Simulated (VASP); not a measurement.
Geometry relaxation of Al3InN4 (part 3 of 4)

Al3InN4 (P1, 8 atoms in the cell); Kohn-Sham DFT of a periodic cell, PBE, VASP PAW PBE potentials, recommended, no spin polarisation (VASP 6.6.1); cutoff 520 eV, 5×5×5 k-mesh, Gaussian smearing of 0.05 eV. The structure was built on a prototype by a generator; it need not be a known phase.

Geometry of the input (Å; fractional positions):
```
-2.3985  2.2532  4.6192
2.3122  -2.3229  4.6108
2.3691  2.2936  -4.6544
Al 0.4589  0.5703  0.9946
Al 0.2554  0.7064  0.4205
Al 0.6676  0.1783  0.3939
In 0.0709  0.0066  0.0892
N  0.0752  0.1007  0.4971
N  0.5963  0.6188  0.4746
N  0.3317  0.8897  0.9733
N  0.8507  0.4148  0.9661
```

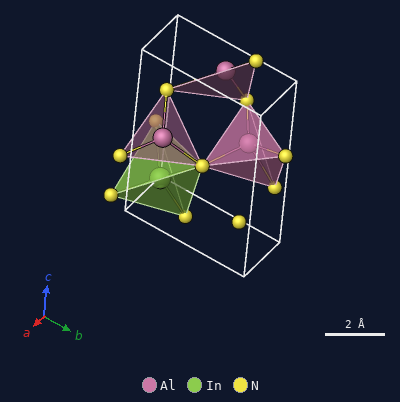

The input geometry (polyhedral view of the cell of the calculation, set on other vectors, seen slightly off an axis; polyhedra are completed across the faces of the cell). An atom can appear more than once, as a periodic image.

**Parts of OUTCAR, continued**
```
  FORCE on cell =-STRESS in cart. coord.  units (eV):
  Direction    XX          YY          ZZ          XY          YZ          ZX
  --------------------------------------------------------------------------------------
  -------------------------------------------------------------------------------------
  Total      -10.4756985     -6.3295992    -11.7111126      3.1946385     -5.9017382      1.8221147
  in kB     -149.7725439    -90.4951758   -167.4354351     45.6741992    -84.3779864     26.0510322
  external PRESSURE =    -135.9010516 kB  Pullay stress =       0.0000000 kB

 VOLUME and BASIS-vectors are now :
 -----------------------------------------------------------------------------
  energy-cutoff  :      520.00
  volume of cell :      112.06
      direct lattice vectors                 reciprocal lattice vectors
    -2.690934962  2.536432189  5.094865110     0.007710005  0.212007171  0.094802374
     2.315448989 -2.203988909  4.740486023     0.207646815  0.000152107  0.109596280
     2.602184695  2.111310067 -4.933164766     0.207499305  0.219102554  0.000515885

 POSITION                                       TOTAL-FORCE (eV/Angst)
 -----------------------------------------------------------------------------------
      2.47440      2.19816      0.01078         0.219794     -0.479482      1.036367
      2.24175     -0.18185      2.39754         0.674327      1.196804     -1.802935
     -0.11033      2.39975      2.61200        -0.722561     -1.354964     -1.337244
     -2.37015      2.52208      4.78481        -2.482801     -2.810470      3.646378
      1.38882      1.08314     -1.54789         1.536285      1.683962      0.590927
      0.91456      1.21443      3.75641         0.073536     -1.116067     -0.502720
      3.28482      0.94014      1.29396         0.938035      2.354852     -0.953656
      1.17304      3.21945      1.43132        -0.236615      0.525366     -0.677116
 -----------------------------------------------------------------------------------
    total drift:                                0.007314      0.002530      0.016445

  FREE ENERGIE OF THE ION-ELECTRON SYSTEM (eV)
  ---------------------------------------------------
  free  energy   TOTEN  =       -51.0755031790 eV

  energy  without entropy=      -51.0755031727  energy(sigma->0) =      -51.07550318

--------------------------------------- Ionic step        3  -------------------------------------------

 number of electron      42.0000000 magnetization

------------------------ aborting loop because EDIFF is reached ----------------------------------------

  FORCE on cell =-STRESS in cart. coord.  units (eV):
  Direction    XX          YY          ZZ          XY          YZ          ZX
  --------------------------------------------------------------------------------------
  -------------------------------------------------------------------------------------
  Total       -8.1079483     -6.1508251     -7.1569340      3.0396435     -4.2048345      1.8155653
  in kB     -123.9598744    -94.0380339   -109.4201167     46.4721543    -64.2863948     27.7576075
  external PRESSURE =    -109.1393417 kB  Pullay stress =       0.0000000 kB

 VOLUME and BASIS-vectors are now :
 -----------------------------------------------------------------------------
  energy-cutoff  :      520.00
  volume of cell :      104.79
      direct lattice vectors                 reciprocal lattice vectors
    -2.538964776  2.389222894  4.847660456     0.005156539  0.216359239  0.102350779
     2.313767628 -2.265802359  4.673107963     0.211216190  0.001240065  0.110013414
     2.481072896  2.206023449 -4.788310445     0.211354970  0.220251193  0.002144051

 POSITION                                       TOTAL-FORCE (eV/Angst)
 -----------------------------------------------------------------------------------
      2.52433      2.09043      0.06862        -1.218039      1.701345     -0.868567
      2.12895     -0.14298      2.43480         1.333046      0.824880     -1.473466
     -0.18567      2.19241      2.33697         0.806061     -0.313511      0.210818
      0.18922      0.16948     -0.18764        -2.241950     -3.437077      3.336490
      1.30665      1.07983     -1.52330         1.587191      1.809713      0.547071
      1.02122      1.10213      3.57393        -0.335271     -1.599704     -0.446013
      3.42561      0.92891      1.20062         0.352448      1.149716      0.051945
      1.19168      3.19196      1.38448        -0.283486     -0.135361     -1.358278
 -----------------------------------------------------------------------------------
    total drift:                                0.004333      0.001461     -0.010168

  FREE ENERGIE OF THE ION-ELECTRON SYSTEM (eV)
  ---------------------------------------------------
  free  energy   TOTEN  =       -52.3445878134 eV

  energy  without entropy=      -52.3445878134  energy(sigma->0) =      -52.34458781

[... ionic steps 4 to 13 ...]

--------------------------------------- Ionic step       14  -------------------------------------------

 number of electron      42.0000002 magnetization

------------------------ aborting loop because EDIFF is reached ----------------------------------------

  FORCE on cell =-STRESS in cart. coord.  units (eV):
  Direction    XX          YY          ZZ          XY          YZ          ZX
  --------------------------------------------------------------------------------------
  -------------------------------------------------------------------------------------
  Total       -0.0664529     -0.1002519     -0.0791945     -0.0156635     -0.0737592      0.0485556
  in kB       -1.1274175     -1.7008398     -1.3435877     -0.2657417     -1.2513745      0.8237779
  external PRESSURE =      -1.3906150 kB  Pullay stress =       0.0000000 kB

 VOLUME and BASIS-vectors are now :
 -----------------------------------------------------------------------------
  energy-cutoff  :      520.00
  volume of cell :       94.44
      direct lattice vectors                 reciprocal lattice vectors
    -2.284895821  2.283181931  4.526575138     0.000002212  0.218729502  0.110592621
     2.284735975 -2.285602035  4.520405959     0.218999798  0.000014558  0.110537983
     2.283124327  2.287204843 -4.523667345     0.218844121  0.218884648  0.000062419

 POSITION                                       TOTAL-FORCE (eV/Angst)
 -----------------------------------------------------------------------------------
      2.28040      2.18167     -0.01081         0.004060     -0.005477     -0.001277
      2.27913     -0.10574      2.24989        -0.000122      0.000423      0.002346
     -0.00561      2.17793      2.25385        -0.009094      0.011176     -0.006412
      2.28343      2.18085      4.51510        -0.028016     -0.015123     -0.010949
      1.24856      1.14996     -1.23310         0.003401     -0.023895     -0.027899
      1.02894      0.92798      3.28998         0.000830     -0.011181      0.009737
      3.31001      1.14651      1.21067         0.024372      0.008185      0.020984
      1.24698      3.20858      1.21505         0.004569      0.035892      0.013470
 -----------------------------------------------------------------------------------
    total drift:                               -0.004119      0.002145     -0.005423

  FREE ENERGIE OF THE ION-ELECTRON SYSTEM (eV)
  ---------------------------------------------------
  free  energy   TOTEN  =       -54.9628580326 eV

  energy  without entropy=      -54.9628580326  energy(sigma->0) =      -54.96285803

--------------------------------------- Ionic step       15  -------------------------------------------

 number of electron      42.0000002 magnetization

------------------------ aborting loop because EDIFF is reached ----------------------------------------

  FORCE on cell =-STRESS in cart. coord.  units (eV):
  Direction    XX          YY          ZZ          XY          YZ          ZX
  --------------------------------------------------------------------------------------
  -------------------------------------------------------------------------------------
  Total       -0.0455777     -0.0792474     -0.0501988     -0.0222527     -0.0872339      0.0477589
  in kB       -0.7732588     -1.3444902     -0.8516603     -0.3775343     -1.4799879      0.8102641
  external PRESSURE =      -0.9898031 kB  Pullay stress =       0.0000000 kB

 VOLUME and BASIS-vectors are now :
 -----------------------------------------------------------------------------
  energy-cutoff  :      520.00
  volume of cell :       94.44
      direct lattice vectors                 reciprocal lattice vectors
    -2.284935065  2.282988789  4.526609036     0.000006670  0.218738209  0.110598984
     2.284724354 -2.285790677  4.520606811     0.219002938  0.000023064  0.110536349
     2.283083433  2.287313496 -4.523894052     0.218850475  0.218892531  0.000072887

 POSITION                                       TOTAL-FORCE (eV/Angst)
 -----------------------------------------------------------------------------------
      2.28040      2.18188     -0.01100         0.005123     -0.013280      0.000927
      2.27901     -0.10595      2.24975         0.001578     -0.000185      0.006228
     -0.00585      2.17784      2.25387        -0.005552      0.008116     -0.005774
      2.28341      2.18050      4.51516        -0.037986     -0.000918     -0.019586
      1.24857      1.14994     -1.23326         0.004632     -0.024865     -0.024442
      1.02906      0.92795      3.29010        -0.000292     -0.015058      0.009452
      3.31000      1.14612      1.21067         0.024324      0.011360      0.020959
      1.24679      3.20841      1.21506         0.008173      0.034830      0.012235
 -----------------------------------------------------------------------------------
    total drift:                               -0.009672      0.013068     -0.010227

  FREE ENERGIE OF THE ION-ELECTRON SYSTEM (eV)
  ---------------------------------------------------
  free  energy   TOTEN  =       -54.9628626676 eV

  energy  without entropy=      -54.9628626676  energy(sigma->0) =      -54.96286267

--------------------------------------- Ionic step       16  -------------------------------------------

 number of electron      42.0000001 magnetization

 Free energy of the ion-electron system (eV)
  ---------------------------------------------------
  ext. energy  EPLUGINS =         0.00000000
  ---------------------------------------------------
  free energy    TOTEN  =       -54.96306619 eV

  energy without entropy =      -54.96306619  energy(sigma->0) =      -54.96306619

 E-fermi :   6.2979     XC(G=0): -10.8604

 val. band max:        6.0533510178   @ k =   0.0000   0.0000   0.0000
 cond. band min:       8.4307891150   @ k =   0.0000   0.0000   0.0000
 fundamental gap:      2.3774380971
 Fermi energy:         6.2978891532

 k-point     1 :       0.0000    0.0000    0.0000
  band No.  band energies     occupation
      1      -8.7033      2.00000
      2      -7.5015      2.00000
      3      -7.4994      2.00000
      4      -7.4674      2.00000
      5      -6.6024      2.00000
      6      -6.5857      2.00000
      7      -5.4777      2.00000
      8      -5.3442      2.00000
      9      -5.3435      2.00000
     10       1.3112      2.00000
     11       1.8223      2.00000
     12       2.1420      2.00000
     13       2.6874      2.00000
     14       3.1093      2.00000
     15       3.1757      2.00000
     16       3.1763      2.00000
     17       4.2273      2.00000
     18       4.2309      2.00000
     19       5.8009      2.00000
     20       6.0518      2.00000
     21       6.0534      2.00000
     22       8.4308      0.00000
     23       9.5370      0.00000
     24      12.0798      0.00000
     25      12.0842      0.00000
     26      13.1461      0.00000

 k-point     2 :       0.2000    0.0000   -0.0000
  band No.  band energies     occupation
      1      -8.5287      2.00000
      2      -7.5768      2.00000
      3      -7.5064      2.00000
      4      -7.4167      2.00000
      5      -6.5954      2.00000
      6      -6.5780      2.00000
      7      -5.5478      2.00000
      8      -5.5099      2.00000
      9      -5.4027      2.00000
     10       1.4895      2.00000
     11       1.6333      2.00000
     12       1.7648      2.00000
     13       2.4859      2.00000
     14       3.1706      2.00000
     15       3.6236      2.00000
     16       3.7582      2.00000
     17       4.2762      2.00000
     18       4.4354      2.00000
     19       4.9800      2.00000
     20       5.7563      2.00000
     21       5.8951      2.00000
     22       9.4601      0.00000
     23      10.2844      0.00000
     24      11.8595      0.00000
     25      12.0151      0.00000
     26      13.6178      0.00000

 k-point     3 :       0.4000   -0.0000    0.0000
  band No.  band energies     occupation
      1      -8.1460      2.00000
      2      -7.7643      2.00000
      3      -7.5559      2.00000
      4      -7.1885      2.00000
      5      -6.5802      2.00000
      6      -6.5562      2.00000
      7      -6.0913      2.00000
      8      -5.5763      2.00000
      9      -5.4571      2.00000
     10       1.4683      2.00000
     11       1.6570      2.00000
     12       2.0287      2.00000
     13       2.5578      2.00000
     14       2.9950      2.00000
     15       3.3920      2.00000
     16       3.8854      2.00000
     17       4.1940      2.00000
     18       4.6474      2.00000
     19       5.1204      2.00000
     20       5.3406      2.00000
     21       5.6453      2.00000
     22      10.8303      0.00000
     23      11.7237      0.00000
     24      11.8451      0.00000
     25      12.0640      0.00000
     26      14.3805      0.00000
```

(Continued in part 4 of 4.)

The PBE cell relaxation behind this (8 atoms in its input) took 18 min (wall time) on 2 MPI ranks of Intel Xeon Platinum 8375C (Ice Lake). The command was `mpirun -np 2 vasp_std > vasp.out`. The host was shared with other jobs.

A closer look at the VASP input:

The output of the VASP run above holds a warning:

```
You have a (more or less) 'small supercell' and for smaller cells
it is recommended to use the reciprocal-space projection scheme!
The real-space optimization is not efficient for small cells and it
is also less accurate ...
Therefore, set LREAL=.FALSE. in the INCAR file.
```

LREAL = Auto evaluates the projectors on a real-space grid. That approximation is meant to save time in large cells, and LREAL = .FALSE. avoids its error.

So the calculation was run again with this line in the INCAR, and nothing else changed:

```
LREAL = .FALSE.
```

The warning no longer appears.

|  | first run | second run |
| --- | --- | --- |
| energy per atom, σ → 0 (eV) | -6.8704 | -6.8705 |

Here the values hardly move, which could only be known by checking.

Both runs used VASP 6.6.1, the later one in a build with local bug fixes. The second took 32 min on one core of an Intel Xeon Platinum 8375C, on a shared host.
